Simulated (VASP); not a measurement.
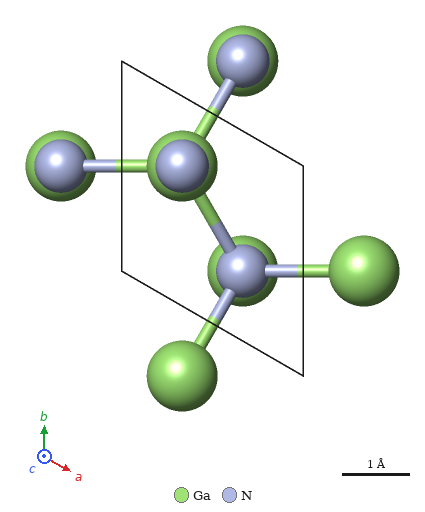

Starting structure of crystalline GaN (set up in P6_3mc). A ball-and-stick model of the cell of the calculation, seen along the c axis.

The run lets cell and atoms move.

Computed with Kohn-Sham DFT of a periodic cell, LDA, VASP PAW LDA potentials, recommended in VASP 6.6.1.

Input
```
ALGO = Normal
EDIFF = 1E-7
EDIFFG = -0.002
ENCUT = 350
IBRION = 2
ISIF = 3
ISMEAR = 0
KPAR = 4
LASPH = True
LCHARG = False
LREAL = False
LWAVE = False
NELM = 80
NSW = 80
PREC = Accurate
SIGMA = 0.02
```

Run as
```bash
cat potpaw_LDA.64/Ga_d/POTCAR potpaw_LDA.64/N/POTCAR > POTCAR
mpirun -np 4 vasp_std > vasp.out
```

The structure:
```
CELL_PARAMETERS angstrom
3.18000 0.00000 0.00000
-1.59000 2.75396 0.00000
0.00000 0.00000 5.16600
ATOMIC_POSITIONS crystal
Ga 0.33333 0.66667 0.00000
Ga 0.66667 0.33333 0.50000
N 0.33333 0.66667 0.37500
N 0.66667 0.33333 0.87500
```

Q: Predict the outcome.

A: Over 11 geometry steps the energy falls by 96.2 meV per cell of the calculation. Largest force component: 0.13 eV/Å at the start, 0.00012 eV/Å at the end. The pressure goes from −12.46 to 0.01 GPa. No atom moves by more than 0.005 Å relative to the cell. The drawn cell changes as follows: a = b 3.180 → 3.121 Å (−1.9 %), c 5.166 → 5.086 Å (−1.5 %); the volume changes by −5.2 %. Among the contacts that change: Ga–N 1.946 → 1.909 Å. The space group stays P6_3mc (No. 186). At step 1 the optimiser overshot: the energy rose above the start, and later steps came back.

The end point in the same view:

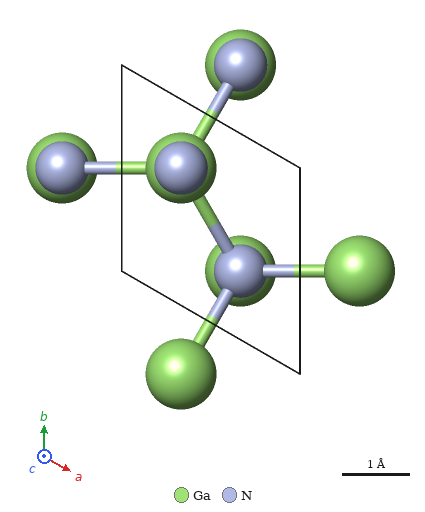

Run time: the LDA cell relaxation behind this (4 atoms in its input) needed 26 s of wall time on 4 MPI ranks of Intel Xeon Platinum 8259CL (Skylake/Cascade Lake). The host was shared, so the time is rough.

Refining the calculation:

A setting needs another look in the VASP run above. ENCUT = 350 eV lies below the default cutoff (ENMAX) of the N potential. An incomplete basis shows most in the stress, where it acts as a false pressure (Pulay stress), and so also in a relaxed cell. The usual choice for stresses is about 1.3 times the largest ENMAX.

The run was repeated with this line in the INCAR, all else as before:

```
ENCUT = 520
```

|  | first run | second run |
| --- | --- | --- |
| relaxed volume per atom (Å³) | 10.73 | 11.11 |
| relaxed length of the first cell vector (Å) | 3.121 | 3.158 |
| relaxed length of the third cell vector (Å) | 5.086 | 5.147 |
| gap on the k mesh (eV) | 2.32 | 2.11 |

With the change the relaxed volume per atom grows by 0.38 Å³ (3.5 %) and the gap falls by 0.21 eV. As far as this setting goes, the second run's values are the better ones. The other settings and the input cell are as before, and weren't tested. The table's cell vectors are those of the input file, which needn't be the axes named or drawn above.

Both runs used VASP 6.6.1, the later one in a build with local bug fixes that don't change this comparison. The second took 56 s on one core of an Intel Xeon 6975P-C, on a shared host.
